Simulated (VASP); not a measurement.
**Workfunction calculation of GaAs (part 1 of 2)**

System: GaAs (slab, 16 atoms in the cell).
Method: Kohn-Sham DFT of a periodic cell, PBEsol, VASP PAW PBE potentials, recommended, no spin polarisation (VASP 6.6.1).

The structure derives from an entry of the Crystallography Open Database.

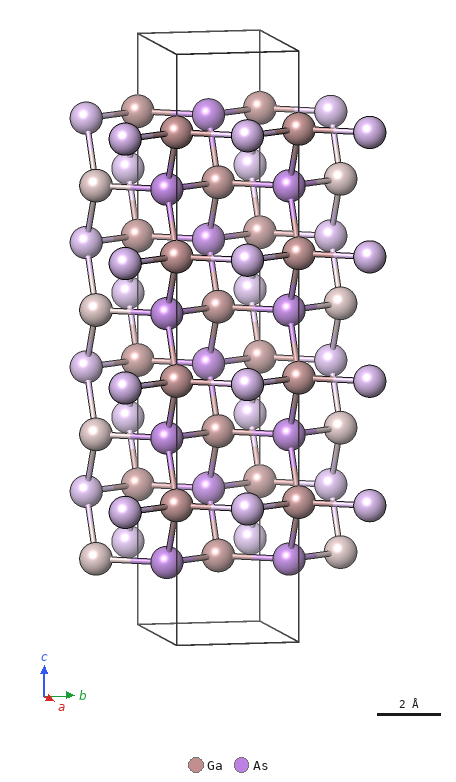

**Figure 1.** The input geometry (ball-and-stick view of the cell of the calculation, seen slightly off an axis; neighbours outside the cell are drawn fainter). An atom can appear more than once, as a periodic image. Near neighbours in the periodic cell (some may lie outside the picture): Ga has 3 As at 2.45 Å; Ga has 4 As at 2.45 Å; As has 3 Ga at 2.45 Å; As has 4 Ga at 2.45 Å.

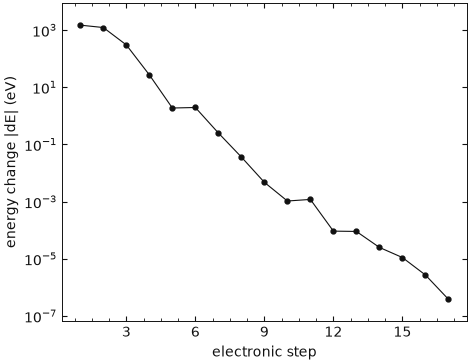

**Figure 2.** Convergence of the self-consistent field: energy change |dE| against the electronic step. It takes 17 electronic steps.

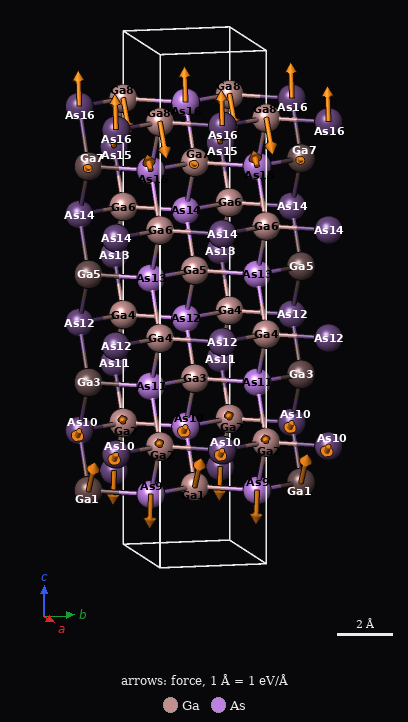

**Figure 3.** Forces on the atoms as orange arrows (ball-and-stick view of the cell of the calculation, seen slightly off an axis; neighbours outside the cell are drawn fainter; atoms are numbered from 1 in the order of the input); the smallest are left out. The largest act on Ga1, Ga8 (1.58 eV/Å); As9, As16 (1.35 eV/Å); As10, As15 (0.80 eV/Å). The geometry is not a stationary point of this energy.

These pictures come from the run below.

INCAR:
```
PREC = Accurate
ENCUT = 520
EDIFF = 1E-6
ISMEAR = 0
SIGMA = 0.05
LREAL = False
LASPH = True
NELM = 100
ALGO = Fast
ISIF = 2
LWAVE = False
LCHARG = True
LDIPOL = True
IDIPOL = 3
DIPOL = 0.5 0.5 0.500
GGA = PS
LVHAR = True
LVACPOTAV = True
KPAR = 8
```

KPOINTS:
```
regular mesh
0
Gamma
  4 6 1
```

POSCAR:
```
GaAs
1.0
    5.6537000000      0.0000000000      0.0000000000
    0.0000000000      3.9977696090      0.0000000000
    0.0000000000      0.0000000000     18.9921936294
Ga As
8 8
Direct
    0.5000000000      0.5000000000      0.1316330303
    1.0000000000      1.0000000000      0.2368807359
    0.5000000000      0.5000000000      0.3421284416
    1.0000000000      1.0000000000      0.4473761472
    0.5000000000      0.5000000000      0.5526238528
    1.0000000000      1.0000000000      0.6578715584
    0.5000000000      0.5000000000      0.7631192641
    1.0000000000      1.0000000000      0.8683669697
    0.7500000000      1.0000000000      0.1316330303
    0.2500000000      0.5000000000      0.2368807359
    0.7500000000      1.0000000000      0.3421284416
    0.2500000000      0.5000000000      0.4473761472
    0.7500000000      1.0000000000      0.5526238528
    0.2500000000      0.5000000000      0.6578715584
    0.7500000000      1.0000000000      0.7631192641
    0.2500000000      0.5000000000      0.8683669697
```

Launch command:
```bash
cat potpaw_PBE.64/Ga_d/POTCAR potpaw_PBE.64/As/POTCAR > POTCAR
mpirun -np 8 vasp_std > vasp.out
```

OSZICAR:
```
N       E                     dE             d eps       ncg     rms          rms(c)
DAV:   1     0.148661352889E+04    0.14866E+04   -0.61650E+04  2236   0.224E+03
DAV:   2     0.259890546168E+03   -0.12267E+04   -0.11853E+04  2104   0.644E+02
DAV:   3    -0.425675821405E+02   -0.30246E+03   -0.28536E+03  2568   0.210E+02
DAV:   4    -0.697038326018E+02   -0.27136E+02   -0.26466E+02  2368   0.610E+01
DAV:   5    -0.715827853546E+02   -0.18790E+01   -0.18692E+01  2824   0.163E+01    0.864E+00
RMM:   6    -0.696228288203E+02    0.19600E+01   -0.34675E+00  2836   0.724E+00    0.478E+00
RMM:   7    -0.693708676652E+02    0.25196E+00   -0.24266E+00  2816   0.356E+00    0.149E+00
RMM:   8    -0.693345455121E+02    0.36322E-01   -0.24208E-01  2700   0.238E+00    0.398E-01
RMM:   9    -0.693392834433E+02   -0.47379E-02   -0.65780E-02  3378   0.986E-01    0.193E-01
RMM:  10    -0.693403344934E+02   -0.10511E-02   -0.84457E-03  3121   0.312E-01    0.116E-01
RMM:  11    -0.693415286833E+02   -0.11942E-02   -0.28202E-03  2932   0.180E-01    0.400E-02
RMM:  12    -0.693416216491E+02   -0.92966E-04   -0.91858E-04  2920   0.109E-01    0.257E-02
RMM:  13    -0.693417123017E+02   -0.90653E-04   -0.32333E-04  3006   0.525E-02    0.978E-03
RMM:  14    -0.693417373641E+02   -0.25062E-04   -0.96624E-05  3061   0.300E-02    0.502E-03
RMM:  15    -0.693417484523E+02   -0.11088E-04   -0.34037E-05  2659   0.165E-02    0.428E-03
RMM:  16    -0.693417511726E+02   -0.27204E-05   -0.14478E-05  2030   0.108E-02    0.131E-03
RMM:  17    -0.693417515576E+02   -0.38497E-06   -0.43175E-06  1737   0.720E-03
   1 F= -.69341752E+02 E0= -.69341751E+02  d E =-.110264E-05
```

Parts of OUTCAR:
```
PREC = Accurate
   ENCUT = 520
   EDIFF = 1E-6
   ISMEAR = 0
   LREAL = False
   LASPH = True
   NELM = 100
   ISIF = 2
   GGA = PS

 ion  position               nearest neighbor table
   1  0.500  0.500  0.132-  10 2.45   9 2.45   9 2.45
   2  0.000  0.000  0.237-   9 2.45  10 2.45  10 2.45  11 2.45
   3  0.500  0.500  0.342-  12 2.45  11 2.45  11 2.45  10 2.45
   4  0.000  0.000  0.447-  13 2.45  11 2.45  12 2.45  12 2.45
   5  0.500  0.500  0.553-  12 2.45  14 2.45  13 2.45  13 2.45
   6  0.000  0.000  0.658-  13 2.45  14 2.45  14 2.45  15 2.45
   7  0.500  0.500  0.763-  16 2.45  15 2.45  15 2.45  14 2.45
   8  0.000  0.000  0.868-  15 2.45  16 2.45  16 2.45
   9  0.750  0.000  0.132-   2 2.45   1 2.45   1 2.45
  10  0.250  0.500  0.237-   1 2.45   2 2.45   2 2.45   3 2.45
  11  0.750  0.000  0.342-   4 2.45   3 2.45   3 2.45   2 2.45
  12  0.250  0.500  0.447-   5 2.45   3 2.45   4 2.45   4 2.45
  13  0.750  0.000  0.553-   4 2.45   6 2.45   5 2.45   5 2.45
  14  0.250  0.500  0.658-   5 2.45   6 2.45   6 2.45   7 2.45
  15  0.750  0.000  0.763-   8 2.45   7 2.45   7 2.45   6 2.45
  16  0.250  0.500  0.868-   7 2.45   8 2.45   8 2.45

  LATTYP: Found a simple orthorhombic cell.
 ALAT       =     3.9977696090
 B/A-ratio  =     1.4142135623
 C/A-ratio  =     4.7506973855

  Lattice vectors:

 A1 = (   0.0000000000,  -3.9977696090,   0.0000000000)
 A2 = (   5.6537000000,   0.0000000000,   0.0000000000)
 A3 = (   0.0000000000,   0.0000000000,  18.9921936294)

Analysis of symmetry for initial positions (statically):
=====================================================================
 Subroutine PRICEL returns:
 Original cell was already a primitive cell.

 Routine SETGRP: Setting up the symmetry group for a
 simple orthorhombic supercell.

 Subroutine GETGRP returns: Found  4 space group operations
 (whereof  2 operations were pure point group operations)
 out of a pool of  8 trial point group operations.

The static configuration has the point symmetry C_1h.
 The point group associated with its full space group is C_2v.

Analysis of symmetry for dynamics (positions and initial velocities):
=====================================================================
 Subroutine PRICEL returns:
 Original cell was already a primitive cell.

 Routine SETGRP: Setting up the symmetry group for a
 simple orthorhombic supercell.

 Subroutine GETGRP returns: Found  4 space group operations
 (whereof  2 operations were pure point group operations)
 out of a pool of  8 trial point group operations.

The dynamic configuration has the point symmetry C_1h.
 The point group associated with its full space group is C_2v.

 Subroutine INISYM returns: Found  4 space group operations
 (whereof  2 operations are pure point group operations),
 and found     1 'primitive' translations

----------------------------------------------------------------------------------------

                                     Primitive cell

  volume of cell :     429.2652

  direct lattice vectors                    reciprocal lattice vectors
     5.653700000  0.000000000  0.000000000     0.176875321  0.000000000  0.000000000
     0.000000000  3.997769609  0.000000000     0.000000000  0.250139477  0.000000000
     0.000000000  0.000000000 18.992193629     0.000000000  0.000000000  0.052653212

  length of vectors
     5.653700000  3.997769609 18.992193629     0.176875321  0.250139477  0.052653212

  position of ions in fractional coordinates (direct lattice)
     0.500000000  0.500000000  0.131633030
     0.000000000  0.000000000  0.236880736
     0.500000000  0.500000000  0.342128442
     0.000000000  0.000000000  0.447376147
     0.500000000  0.500000000  0.552623853
     0.000000000  0.000000000  0.657871558
     0.500000000  0.500000000  0.763119264
     0.000000000  0.000000000  0.868366970
     0.750000000  0.000000000  0.131633030
     0.250000000  0.500000000  0.236880736
     0.750000000  0.000000000  0.342128442
     0.250000000  0.500000000  0.447376147
     0.750000000  0.000000000  0.552623853
     0.250000000  0.500000000  0.657871558
     0.750000000  0.000000000  0.763119264
     0.250000000  0.500000000  0.868366970

  ion indices of the primitive-cell ions
   primitive index   ion index
                 1           1
                 2           2
                 3           3
                 4           4
                 5           5
                 6           6
                 7           7
                 8           8
                 9           9
                10          10
                11          11
                12          12
                13          13
                14          14
                15          15
                16          16

----------------------------------------------------------------------------------------

 KPOINTS: regular mesh

Automatic generation of k-mesh.
 Grid dimensions read from file:
 generate k-points for:    4    6    1

 Generating k-lattice:

  Cartesian coordinates                     Fractional coordinates (reciprocal lattice)
     0.044218830  0.000000000  0.000000000     0.250000000  0.000000000  0.000000000
     0.000000000  0.041689913  0.000000000     0.000000000  0.166666667  0.000000000
     0.000000000  0.000000000  0.052653212     0.000000000  0.000000000  1.000000000

  Length of vectors
     0.044218830  0.041689913  0.052653212

  Shift w.r.t. Gamma in fractional coordinates (k-lattice)
     0.000000000  0.000000000  0.000000000

 Subroutine IBZKPT returns following result:
 ===========================================

 Found     12 irreducible k-points:

 Following reciprocal coordinates:
            Coordinates               Weight
  0.000000  0.000000  0.000000      1.000000
  0.250000  0.000000  0.000000      2.000000
  0.500000  0.000000  0.000000      1.000000
  0.000000  0.166667  0.000000      2.000000
  0.250000  0.166667  0.000000      4.000000
  0.500000  0.166667  0.000000      2.000000
  0.000000  0.333333  0.000000      2.000000
  0.250000  0.333333  0.000000      4.000000
  0.500000  0.333333  0.000000      2.000000
  0.000000  0.500000  0.000000      1.000000
  0.250000  0.500000  0.000000      2.000000
  0.500000  0.500000  0.000000      1.000000
   k-points           NKPTS =     12   k-points in BZ     NKDIM =     12   number of bands    NBANDS=     86
   number of dos      NEDOS =    301   number of ions     NIONS =     16
   total plane-waves  NPLWV = 181440
   dimension x,y,z NGX =    42 NGY =   30 NGZ =  144
   dimension x,y,z NGXF=    84 NGYF=   60 NGZF=  288
   ions per type =               8   8
   NGX,Y,Z   is equivalent  to a cutoff of  12.35, 12.48, 12.60 a.u.
   NGXF,Y,Z  is equivalent  to a cutoff of  24.70, 24.95, 25.21 a.u.
 SYSTEM =  unknown system
   PREC   = accura    normal or accurate (medium, high low for compatibility)
   ISTART =      0    job   : 0-new  1-cont  2-samecut
   ICHARG =      2    charge: 1-file 2-atom 10-const
   ISPIN  =      1    spin polarized calculation?
   LNONCOLLINEAR =      F non collinear calculations
   LSORBIT =      F    spin-orbit coupling
   LASPH  =      T    aspherical Exc in radial PAW
   ENCUT  =  520.0 eV  38.22 Ry    6.18 a.u.  10.51  7.43 35.31*2*pi/ulx,y,z
   NELM   =    100;   NELMIN=  2; NELMDL= -5     # of ELM steps
   EDIFF  = 0.1E-05   stopping-criterion for ELM
   LREAL  =      F    real-space projection
   EDIFFG = 0.1E-04   stopping-criterion for IOM
   NSW    =      0    number of steps for IOM
   IBRION =     -1    ionic relax: 0-MD 1-quasi-New 2-CG
   NFREE  =      0    steps in history (QN), initial steepest desc. (CG)
   ISIF   =      2    stress and relaxation
   ISYM   =      2    0-nonsym 1-usesym 2-fastsym
   POTIM  = 0.5000    time-step for ionic-motion
   TEBEG  =    0.0;   TEEND  =   0.0 temperature during run
   PSTRESS=    0.0 pullay stress
   NELECT =     144.0000    total number of electrons
   NUPDOWN=      -1.0000    fix difference up-down
   EMIN   =  10.00;   EMAX   =-10.00  energy-range for DOS
   EFERMI =   0.00;   METHOD = LEGACY
   ISMEAR =     0;   SIGMA  =   0.05  broadening in eV -4-tet -1-fermi 0-gaus
   EFERMI_NEDOS =   21; number of points for ismear=-14 and -15
   IALGO  =     68    algorithm
   IMIX   =      4    mixing-type and parameters
     AMIX     =   0.40;   BMIX     =  1.00
     AMIX_MAG =   1.60;   BMIX_MAG =  1.00
  volume/ion in A,a.u.               =      26.83       181.05
  Fermi-wavevector in a.u.,A,eV,Ry     =   1.137506  2.149575 17.604856  1.293920
  Thomas-Fermi vector in A             =   2.274211
   LORBIT       =      0    0 simple, 1 ext, 2 COOP (PROOUT), +10 PAW based schemes
   GGA     = PS    functional components
   LHFCALC =     F    Hartree Fock is set to
   AEXX    =    0.0000 exact exchange contribution
   IVDW    =     0    specifies the selected vdW correction
   LEPSILON=     F    determine dielectric tensor
   LRPA    =     F    only Hartree local field effects (RPA)
 non-spin polarized calculation
 RMM-DIIS sequential band-by-band and
 Gauss-broadening in eV      SIGMA  =   0.05
  energy-cutoff  :      520.00
  volume of cell :      429.27
 maximum number of plane-waves:     11585
   NGX = 21   NGY = 15   NGZ = 71

 number of electron     144.0000040 magnetization

 dipolmoment           0.000000      0.000000      0.000000 electrons x Angstroem

 Free energy of the ion-electron system (eV)
  ---------------------------------------------------
  ext. energy  EPLUGINS =         0.00000000
  ---------------------------------------------------
  free energy    TOTEN  =       -69.34175156 eV

  energy without entropy =      -69.34175045  energy(sigma->0) =      -69.34175101

 E-fermi :   2.5324     XC(G=0):  -8.7486

 val. band max:        2.3923944897   @ k =   0.0000   0.0000   0.0000
 cond. band min:       2.6708884670   @ k =   0.0000   0.0000   0.0000
 fundamental gap:      0.2784939773
 Fermi energy:         2.5323565934

 k-point     1 :       0.0000    0.0000    0.0000
  band No.  band energies     occupation
      1     -12.5285      2.00000
      2     -12.5281      2.00000
      3     -12.5153      2.00000
      4     -12.5149      2.00000
      5     -12.5037      2.00000
      6     -12.4879      2.00000
      7     -12.4676      2.00000
      8     -12.4592      2.00000
      9     -12.4527      2.00000
     10     -12.4527      2.00000
     11     -12.4204      2.00000
     12     -12.4062      2.00000
     13     -12.4047      2.00000
     14     -12.3876      2.00000
     15     -12.3868      2.00000
     16     -12.3843      2.00000
     17     -12.3750      2.00000
     18     -12.3655      2.00000
     19     -12.3641      2.00000
     20     -12.3637      2.00000
     21     -12.3530      2.00000
     22     -12.3516      2.00000
     23     -12.3515      2.00000
     24     -12.3485      2.00000
     25     -12.3453      2.00000
     26     -12.3365      2.00000
     27     -12.3169      2.00000
     28     -12.3135      2.00000
     29     -12.3090      2.00000
     30     -12.3032      2.00000
     31     -12.3007      2.00000
     32     -12.2956      2.00000
     33     -12.2911      2.00000
     34     -12.2908      2.00000
     35     -12.2556      2.00000
     36     -12.2556      2.00000
     37     -12.2168      2.00000
     38     -12.2168      2.00000
     39     -12.2137      2.00000
     40     -12.2136      2.00000
     41     -10.2441      2.00000
     42      -9.8970      2.00000
     43      -9.4015      2.00000
     44      -8.7800      2.00000
     45      -8.1954      2.00000
     46      -7.8798      2.00000
     47      -7.6777      2.00000
     48      -7.6623      2.00000
     49      -4.4033      2.00000
     50      -4.2247      2.00000
     51      -3.8906      2.00000
     52      -3.3418      2.00000
     53      -2.4540      2.00000
     54      -1.3671      2.00000
     55      -1.3516      2.00000
     56      -1.1993      2.00000
     57      -0.7211      2.00000
     58      -0.5844      2.00000
     59      -0.1981      2.00000
     60       0.0291      2.00000
     61       0.1112      2.00000
     62       0.1685      2.00000
     63       0.5441      2.00000
     64       0.8361      2.00000
     65       1.0831      2.00000
     66       1.3842      2.00000
     67       1.6127      2.00000
     68       2.0325      2.00000
     69       2.0331      2.00000
     70       2.3008      2.00000
     71       2.3787      1.99999
     72       2.3924      1.99992
     73       2.6709      0.00009
     74       3.3745      0.00000
     75       3.9491      0.00000
     76       4.2613      0.00000
     77       4.4288      0.00000
     78       4.6523      0.00000
     79       4.6754      0.00000
     80       4.9822      0.00000
     81       5.0146      0.00000
     82       5.4781      0.00000
     83       5.5332      0.00000
     84       5.9277      0.00000
```

(Continued in part 2 of 2.)

Time and hardware: the VASP run behind this took 4.9 min (wall time) on 8 MPI ranks of Intel Xeon Platinum 8375C (Ice Lake). The host was shared, so the time is rough.

Checking the settings:

The output of the VASP run above holds a warning:

```
The minimum charge density times volume of the cell along the axis
of the dipole correction is larger 1E-1, which could mean that your
workfunction is not accurate as there is no field free region in
your cell. Please consider either increasing the size of your cell
along the dipole correction (vacuum dimension) or perhaps
increasing the precision of your calculation.
```

The vacuum is too thin. The density hasn't died away where the dipole correction puts its step in the potential, so the correction isn't reliable.

The run was repeated with 8 Å more vacuum around the slab, and nothing else changed.

The warning no longer appears.

|  | first run | second run |
| --- | --- | --- |
| gap on the k mesh (eV) | 0.28 | 0.35 |
| energy per atom, σ → 0 (eV) | -4.3339 | -4.3320 |
| largest force on an atom (eV/Å) | 1.582 | 1.621 |

With the change the gap rises by 0.07 eV and the largest force rises by 0.039 eV/Å. As far as this setting goes, the second run's values are the better ones. The other settings are as before, and weren't tested. A separate warning, that VASP found no points to average the vacuum level over, does appear in the second run's output, so the level should be checked against the potential.

Both runs used VASP 6.6.1, the later one in a build with local bug fixes that don't change this comparison. The second took 19 min on one core of an Intel Xeon 6975P-C, on a shared host.
